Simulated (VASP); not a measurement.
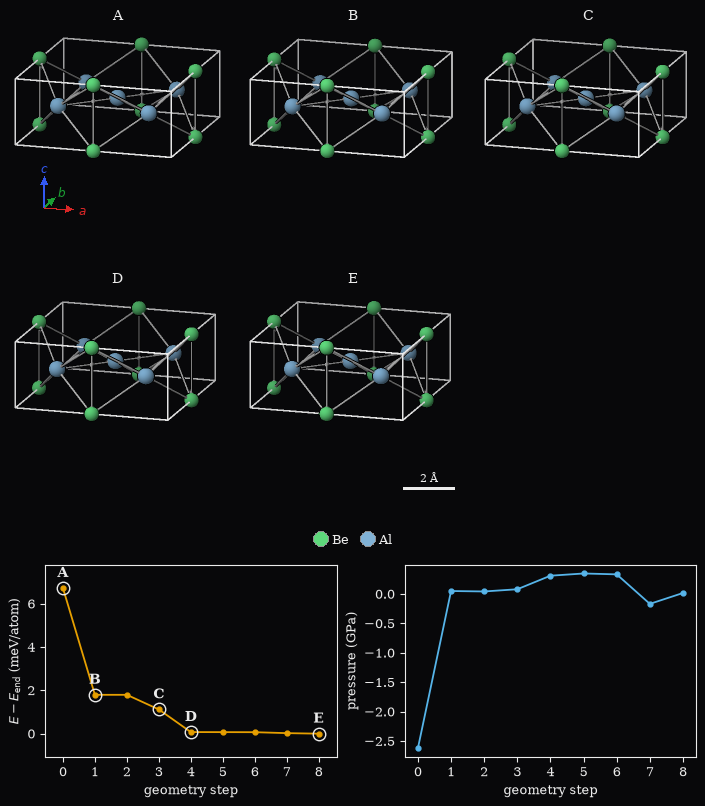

Frames of a relaxation of a crystal of Be$_{2}$Al$_{5}$ (a generated structure, set up in P4/mmm), marked on the history of the run. The picture is a ball-and-stick view of the cell of the calculation, seen slightly off an axis.

The run lets cell and atoms move.

Method: Kohn-Sham DFT of a periodic cell, LDA, VASP PAW LDA potentials, recommended (VASP).

Input
```
ALGO = Normal
EDIFF = 1E-6
EDIFFG = -0.02
ENCUT = 600
IBRION = 2
ISIF = 3
ISMEAR = -1
LASPH = T
LCHARG = F
LREAL = F
LWAVE = F
NELM = 80
NSW = 60
PREC = Accurate
SIGMA = 0.05
```

Command:
```bash
cat potpaw_LDA.64/Be/POTCAR potpaw_LDA.64/Al/POTCAR > POTCAR
mpirun -np 1 vasp_std > vasp.out
```

### What happens along the run?

After 8 geometry steps the energy has fallen by 6.7 meV per atom. The largest force component goes from 0.024 to 0.0019 eV/Å. The pressure goes from −2.62 to 0.02 GPa. The largest moves relative to the cell, 0.009 Å, are those of Al atoms. Be stays in place. Cell: a = b 6.411 → 6.275 Å (−2.1 %), c 2.688 → 2.696 Å (+0.3 %). Volume −3.9 %. Some distances before and after: Al–Al 2.684 → 2.615 Å, Al–Al 2.635 → 2.588 Å, Al–Be 2.661 → 2.622 Å, Al–Al 2.688 → 2.696 Å. The space group stays P4/mmm (No. 123). From step 0 to 1: volume −3.7 %, energy −4.9 meV per atom. From step 1 to 3: volume −0.2 %, energy −0.7 meV per atom. From step 3 to 4: volume −0.4 %, energy −1.0 meV per atom. From step 4 to 8: volume +0.4 %, energy −0.1 meV per atom.

```tsv
step	E − E(0), meV/atom	largest force component, eV/Å	pressure, GPa	volume, Å³/atom
0	0.00	0.0237	-2.62	15.781
1	-4.93	0.0277	0.05	15.199
2	-4.93	0.0277	0.04	15.200
3	-5.60	0.0246	0.08	15.174
4	-6.65	0.0021	0.31	15.112
5	-6.65	0.0015	0.35	15.105
6	-6.65	0.0001	0.33	15.108
7	-6.70	0.0029	-0.17	15.205
8	-6.72	0.0019	0.02	15.168
```

The LDA cell relaxation behind this (7 atoms in its input) took 34 s (wall time) on one MPI rank of Intel Xeon 6975P-C (Granite Rapids). The host was shared, so the time is rough.

Checking the settings:

The output of the VASP run above holds a warning:

```
Your highest band is occupied at some k-points! Unless you are
performing a calculation for an insulator or semiconductor, without
unoccupied bands, you have included TOO FEW BANDS!! Please increase
the parameter NBANDS in file INCAR to ensure that the highest band
is unoccupied at all k-points. It is always recommended to include
a few unoccupied bands to accelerate the convergence of
molecular-dynamics runs (even for insulators or semiconductors),
since the presence of unoccupied bands improves wavefunction
prediction and helps to suppress 'band-crossings'.
```

With 13 bands the highest one wasn't always empty. A run without an empty band can't tell whether further states should be occupied, and if they should, its results are off.

The run was repeated with this line in the INCAR, all else as before:

```
NBANDS = 19
```

The warning no longer appears.

|  | first run | second run |
| --- | --- | --- |
| relaxed volume per atom (Å³) | 15.17 | 15.17 |
| relaxed length of the first cell vector (Å) | 6.275 | 6.275 |
| relaxed length of the third cell vector (Å) | 2.696 | 2.696 |

Here the values hardly move, which could only be known by checking.

Both runs used VASP 6.6.1, the later one in a build with local bug fixes. The second took 46 s on one core of an Intel Xeon 6975P-C, on a shared host.
